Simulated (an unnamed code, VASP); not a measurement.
**Cross-check of NdN between VASP and the unnamed code**

Wanted: the spread between two codes on one cell, functional and k mesh.

Calculated with the unnamed code; plane waves, with VASP 6.6.1 beside it; band structure at PBE, band structure at r2SCAN and band structure at LDA.

In doubt: a part-filled 4f shell, where there is one, can sit in one of many states, so energies may not be the lowest and differences between runs may mislead; derivatives with an open 4f shell can jump between states, which bears on forces and vibrations.

## (1) Starting point

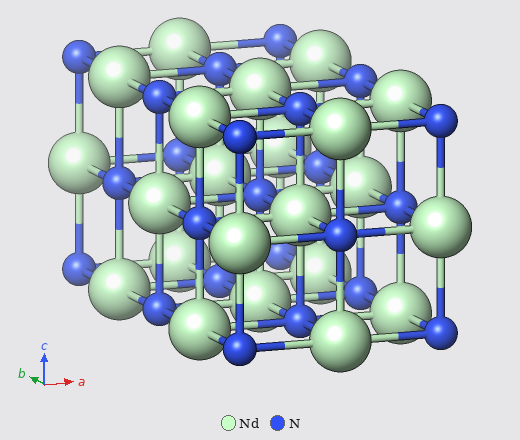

Start, viewed slightly off an axis; neodymium light green, nitrogen blue. 1×2×1 cells are drawn. This picture shows the conventional cell, with its axes. Some periodic images of atoms are drawn too.

Coordinates:

```xyz
2
Lattice="0.0000 2.5660 2.5660 2.5660 0.0000 2.5660 2.5660 2.5660 0.0000" Properties=species:S:1:pos:R:3 pbc="T T T"
Nd    2.5660    2.5660    2.5660
N     0.0000    0.0000    0.0000
```

## (2) VASP: band structure, PBE

The same path points are solved in both programs, so levels can be compared one by one.

Lines of VASP's logs that name or quote its potential files are left out.

File INCAR:

```
SYSTEM = NdN
PREC = Accurate
ENCUT = 460
EDIFF = 1E-06
NELM = 100
ISMEAR = 0
SIGMA = 0.03
LREAL = .FALSE.
ALGO = Normal
GGA = PE
NBANDS = 22
ISPIN = 2
MAGMOM = 3 0
LMAXMIX = 6
LORBIT = 11
LWAVE = .FALSE.
LCHARG = .FALSE.
KPAR = 4
```

File POSCAR:

```
NdN
1.0
    0.0000000000      2.5660000000      2.5660000000
    2.5660000000      0.0000000000      2.5660000000
    2.5660000000      2.5660000000      0.0000000000
Nd N
1 1
Direct
    0.5000000000      0.5000000000      0.5000000000
    0.0000000000      0.0000000000      0.0000000000
```

File KPOINTS:

```
Automatic mesh
0
Gamma
8 8 8
0 0 0
```

File KPOINTS_OPT:

```
Line mode
10
Line-mode
Reciprocal
  0.00000000   0.00000000   0.00000000 GAMMA
  0.50000000   0.00000000   0.50000000 X

  0.50000000   0.00000000   0.50000000 X
  0.50000000   0.25000000   0.75000000 W

  0.50000000   0.25000000   0.75000000 W
  0.37500000   0.37500000   0.75000000 K

  0.37500000   0.37500000   0.75000000 K
  0.00000000   0.00000000   0.00000000 GAMMA

  0.00000000   0.00000000   0.00000000 GAMMA
  0.50000000   0.50000000   0.50000000 L

  0.50000000   0.50000000   0.50000000 L
  0.62500000   0.25000000   0.62500000 U

  0.62500000   0.25000000   0.62500000 U
  0.50000000   0.25000000   0.75000000 W

  0.50000000   0.25000000   0.75000000 W
  0.50000000   0.50000000   0.50000000 L

  0.50000000   0.50000000   0.50000000 L
  0.37500000   0.37500000   0.75000000 K

  0.62500000   0.25000000   0.62500000 U
  0.50000000   0.00000000   0.50000000 X
```

PAW data sets: Nd and N (PBE family, release 64).

Command:

```
$ mpirun -np 4 vasp_std
```

Numbers of over 12 decimals in the logs are rounded to 6 here.

Log:

```text
[banner, memory and clock lines left out]
running    4 mpi-ranks, on    1 nodes
 distrk:  each k-point on    1 cores,    4 groups
 distr:  one band on    1 cores,    1 groups

 POSCAR found type information on POSCAR NdN
 POSCAR found :  2 types and       2 ions
 LDA part: xc-table for (Slater+PW92), standard interpolation
 POSCAR, INCAR and KPOINTS ok, starting setup
 FFT: planning ... GRIDC
 FFT: planning ... GRID_SOFT
 FFT: planning ... GRID
 WAVECAR not read
 entering main loop
       N       E                     dE             d eps       ncg     rms          rms(c)
DAV:   1     0.961255417949E+02    0.96126E+02   -0.69608E+03  3584   0.205E+03
DAV:   2    -0.126347802374E+02   -0.10876E+03   -0.96433E+02  4050   0.294E+02
DAV:   3    -0.222532870944E+02   -0.96185E+01   -0.94276E+01  4176   0.101E+02
DAV:   4    -0.226652656016E+02   -0.41198E+00   -0.40856E+00  4168   0.109E+01
DAV:   5    -0.227520810202E+02   -0.86815E-01   -0.86725E-01  3808   0.281E+00    0.366E+01
DAV:   6    -0.576914295897E+02   -0.34939E+02   -0.17961E+02  3792   0.159E+02    0.861E+01
DAV:   7    -0.172028091623E+02    0.40489E+02   -0.12740E+02  3308   0.122E+02    0.457E+01
DAV:   8    -0.179436398819E+02   -0.74083E+00   -0.35673E+00  4432   0.163E+01    0.418E+01
DAV:   9    -0.189140992648E+02   -0.97046E+00   -0.11048E+00  4028   0.133E+01    0.772E+01
DAV:  10    -0.169824000567E+02    0.19317E+01   -0.10440E+01  4054   0.348E+01    0.420E+01
DAV:  11    -0.173099594522E+02   -0.32756E+00   -0.81670E-01  3704   0.878E+00    0.915E+00
DAV:  12    -0.172793134803E+02    0.30646E-01   -0.15008E-01  3920   0.626E+00    0.401E+00
DAV:  13    -0.172767211411E+02    0.25923E-02   -0.23861E-02  4434   0.184E+00    0.328E+00
DAV:  14    -0.172694137111E+02    0.73074E-02   -0.15755E-02  4228   0.195E+00    0.497E+00
[...]
DAV:  19    -0.172740599325E+02   -0.20403E-02   -0.66916E-04  3374   0.259E-01    0.203E-01
DAV:  20    -0.172740089365E+02    0.50996E-04   -0.10090E-03  3692   0.322E-01    0.434E-01
DAV:  21    -0.172743036706E+02   -0.29473E-03   -0.75726E-05  3384   0.122E-01    0.205E-01
DAV:  22    -0.172743086943E+02   -0.50238E-05   -0.89203E-06  4320   0.344E-02    0.180E-01
DAV:  23    -0.172742986655E+02    0.10029E-04   -0.48580E-05  3714   0.110E-01    0.833E-02
DAV:  24    -0.172743111402E+02   -0.12475E-04   -0.44670E-06  3894   0.244E-02    0.151E-02
DAV:  25    -0.172743136125E+02   -0.24723E-05   -0.36119E-07  1436   0.124E-02    0.415E-02
DAV:  26    -0.172743135326E+02    0.79878E-07   -0.10841E-07  1372   0.103E-02
   1 F= -.17274314E+02 E0= -.17271516E+02  d E =-.559508E-02  mag=     3.0000
 Start KPOINTS_OPT (optional k-point list driver)
k-point batch [1-29\100]
       N       E                     dE             ncg
DAV:   1    -0.125501480490E+03   -0.17374E+05     3604
DAV:   2    -0.286114349972E+04   -0.27356E+04     4076
DAV:   3    -0.311739229773E+04   -0.25625E+03     4152
DAV:   4    -0.312796768210E+04   -0.10575E+02     4022
DAV:   5    -0.313150988458E+04   -0.35422E+01     3828
DAV:   6    -0.313158244081E+04   -0.72556E-01     3910
DAV:   7    -0.313158648422E+04   -0.40434E-02     3570
DAV:   8    -0.313158663666E+04   -0.15244E-03     2966
DAV:   9    -0.313158666134E+04   -0.24677E-04     3180
DAV:  10    -0.313158666249E+04   -0.11565E-05     2218
DAV:  11    -0.313158666256E+04   -0.71329E-07     1942
[...]
k-point batch [88-100\100]
       N       E                     dE             ncg
DAV:   1     0.102178717021E+05   -0.90347E+04     1630
DAV:   2     0.904304609956E+04   -0.11748E+04     1836
DAV:   3     0.893030529916E+04   -0.11274E+03     1928
DAV:   4     0.892595028566E+04   -0.43550E+01     1764
DAV:   5     0.892442448976E+04   -0.15258E+01     1832
DAV:   6     0.892439864224E+04   -0.25848E-01     1654
DAV:   7     0.892439688819E+04   -0.17541E-02     1682
DAV:   8     0.892439683097E+04   -0.57217E-04     1252
DAV:   9     0.892439681977E+04   -0.11197E-04     1472
DAV:  10     0.892439681950E+04   -0.27496E-06     1034
```

OUTCAR, selected parts (step 2):

```text
ion  position               nearest neighbor table
   1  0.500  0.500  0.500-   2 2.57   2 2.57   2 2.57   2 2.57   2 2.57   2 2.57
   2  0.000  0.000  0.000-   1 2.57   1 2.57   1 2.57   1 2.57   1 2.57   1 2.57

  LATTYP: Found a face centered cubic cell.
 ALAT       =     5.1320000000

 Subroutine GETGRP returns: Found 48 space group operations
 (whereof 48 operations were pure point group operations)

The static configuration has the point symmetry O_h .

 Found     29 irreducible k-points:

   k-points           NKPTS =     29   k-points in BZ     NKDIM =     29   number of bands    NBANDS=     22

   dimension x,y,z NGX =    28 NGY =   28 NGZ =   28
   dimension x,y,z NGXF=    56 NGYF=   56 NGZF=   56

   ENCUT  =  460.0 eV  33.81 Ry    5.81 a.u.   6.35  6.35  6.35*2*pi/ulx,y,z

   NELECT =      19.0000    total number of electrons

 k-points in reciprocal lattice and weights: Automatic mesh
   0.00000000  0.00000000  0.00000000       0.002
   0.12500000  0.00000000  0.00000000       0.016
   0.25000000  0.00000000  0.00000000       0.016
   0.37500000  0.00000000  0.00000000       0.016
   0.50000000  0.00000000  0.00000000       0.008
   0.12500000  0.12500000  0.00000000       0.012
   0.25000000  0.12500000  0.00000000       0.047
   0.37500000  0.12500000  0.00000000       0.047
   0.50000000  0.12500000  0.00000000       0.047
[...]
-0.37500000  0.50000000  0.12500000       0.023
  -0.25000000  0.50000000  0.25000000       0.012

 average (electrostatic) potential at core
       1 -55.8478       2 -62.0061

 E-fermi :   5.4581

 spin component 1
 k-point     1 :       0.0000    0.0000    0.0000
  band No.  band energies     occupation
    ...
      8       4.0310      1.00000
      9       5.4249      0.94136
     10       5.4249      0.94136
     11       5.4249      0.94132
     12       5.4529      0.59672
     13       6.9689      0.00000
     14       6.9689      0.00000
     15       6.9689      0.00000
     16       7.8229      0.00000
     17       7.8229      0.00000
    ...

 k-point     2 :       0.1250    0.0000    0.0000
  band No.  band energies     occupation
    ...
      8       3.8680      1.00000
      9       5.3621      1.00000
     10       5.3621      1.00000
     11       5.4266      0.93165
     12       5.4367      0.84419
     13       6.3782      0.00000
     14       6.5164      0.00000
     15       6.5164      0.00000
     16       8.2011      0.00000
     17       8.2823      0.00000
    ...

 k-point     3 :       0.2500    0.0000    0.0000
  band No.  band energies     occupation
    ...
      8       3.4539      1.00000
      9       5.2533      1.00000
     10       5.2533      1.00000
     11       5.4301      0.90662
     12       5.4380      0.82851
     13       5.9738      0.00000
     14       6.0122      0.00000
     15       6.0122      0.00000
     16       8.8124      0.00000
     17       9.3206      0.00000
    ...

 k-point     4 :       0.3750    0.0000    0.0000
  band No.  band energies     occupation
    ...
      7       3.0455      1.00000
      8       3.0455      1.00000
      9       5.1774      1.00000
     10       5.1774      1.00000
     11       5.4335      0.87764
     12       5.4974      0.03201
     13       5.7774      0.00000
     14       5.7774      0.00000
     15       5.8701      0.00000
     16       9.6430      0.00000
    ...

 k-point     5 :       0.5000    0.0000    0.0000
  band No.  band energies     occupation
    ...
      7       2.8834      1.00000
      8       2.8834      1.00000
      9       5.1518      1.00000
     10       5.1518      1.00000
     11       5.4350      0.86216
     12       5.5297      0.00037
     13       5.7149      0.00000
     14       5.7149      0.00000
     15       5.8619      0.00000
     16      10.1977      0.00000
    ...

 k-point     6 :       0.1250    0.1250    0.0000
  band No.  band energies     occupation
    ...
      8       4.0172      1.00000
      9       5.3712      0.99998
     10       5.3712      0.99998
     11       5.3801      0.99988
     12       5.4233      0.94952
     13       6.2238      0.00000
     14       6.6500      0.00000
     15       6.6500      0.00000
     16       7.3291      0.00000
     17       8.8846      0.00000
    ...

  Total       -1.1359246     -1.1359246     -1.1359246      0.0000000      0.0000000     -0.0000000
  in kB      -53.8592291    -53.8592291    -53.8592291      0.0000000      0.0000000     -0.0000000
  external PRESSURE =     -53.8592291 kB  Pullay stress =       0.0000000 kB

  energy-cutoff  :      460.00
  volume of cell :       33.79
      direct lattice vectors                 reciprocal lattice vectors
     0.000000000  2.566000000  2.566000000    -0.194855807  0.194855807  0.194855807
     2.566000000  0.000000000  2.566000000     0.194855807 -0.194855807  0.194855807
     2.566000000  2.566000000  0.000000000     0.194855807  0.194855807 -0.194855807

 POSITION                                       TOTAL-FORCE (eV/Angst)
 -----------------------------------------------------------------------------------
      2.56600      2.56600      2.56600         0.000000      0.000000     -0.000000
      0.00000      0.00000      0.00000        -0.000000     -0.000000      0.000000
 -----------------------------------------------------------------------------------
    total drift:                                0.000000      0.000000      0.000000

  FREE ENERGIE OF THE ION-ELECTRON SYSTEM (eV)
  ---------------------------------------------------
  free  energy   TOTEN  =       -17.2743135326 eV

  energy  without entropy=      -17.2687184492  energy(sigma->0) =      -17.27151599

 total charge
# of ion       s       p       d       f       tot
--------------------------------------------------
    1        1.982   5.420   0.544   3.092  11.039
    2        1.265   2.327   0.000   0.000   3.592
--------------------------------------------------
tot          3.248   7.747   0.544   3.092  14.631

 magnetization (x)
# of ion       s       p       d       f       tot
--------------------------------------------------
    1       -0.013  -0.114   0.086   2.893   2.852
    2       -0.010  -0.170   0.000   0.000  -0.180
--------------------------------------------------
tot         -0.023  -0.284   0.086   2.893   2.672

[... 6 further parts left out ...]
```

The run ends at a pressure of -5.39 GPa.

## Correction: LASPH was left off

The input of VASP's band run in step 2 doesn't set LASPH, which is off by default. Inside the PAW spheres, exchange and correlation then miss part of what the density's non-spherical shape contributes. That usually matters most for d and f shells, such as those of Nd, and VASP doesn't warn of it.

The rerun turns LASPH on. Its thresholds are tighter too, and the first input is also run with tightened thresholds, to tell their effect from the setting's. Changes to INCAR:

```diff
-EDIFF = 1E-06
+EDIFF = 1E-08
-NELM = 100
+NELM = 300
+LASPH = .TRUE.
```

Started by `mpirun -np 4 vasp_std`, its self-consistent cycle, ahead of the band path, ends with:

```text
DAV:  25    -0.175836249739E+02    0.62429E-07   -0.82388E-09  1930   0.159E-03    0.433E-03
DAV:  26    -0.175836249047E+02    0.69239E-07   -0.76785E-09  1620   0.122E-03    0.154E-03
DAV:  27    -0.175836248957E+02    0.89669E-08   -0.25209E-09  1398   0.119E-03
   1 F= -.17583625E+02 E0= -.17583352E+02  d E =-.546314E-03  mag=     2.9907
```

The runs of the test:

| run | LASPH | pressure (GPa) | moment of the cell (μB) | largest atomic moment (μB) |
| --- | --- | --- | --- | --- |
| first run | off | -5.39 | 3.000 | 2.852 |
| tighter thresholds | off | -5.39 | 3.000 | 2.852 |
| rerun | on | -2.88 | 2.991 | 2.834 |

The first run was on 4 MPI ranks of Intel Xeon 6975P-C (Granite Rapids), shared host. The new runs used another build of VASP 6.6.1, on 4 MPI ranks of AMD EPYC (Zen 3) in a virtual machine, shared host.

The pressure goes from -5.39 to -2.88 GPa. An open f shell has many self-consistent states close together, and a small change of settings can tip a run from one into another. So part of these changes can be a change of state, and no run here is shown to hold the lowest.

(Continued in part 2 of 3.)

[Lines on the potential files, build, host, timing and source positions are cut from VASP's logs without a mark.]

[Logs are printed without paths, hosts, clocks, repeated set-up lines and the standing remarks that a program may print on its own settings, such as how far it seeks lower states.]

[Hosts, paths, dates, database ids (printed as entryN), source tags and the programs' standing remarks are cut or masked in the printed files.]
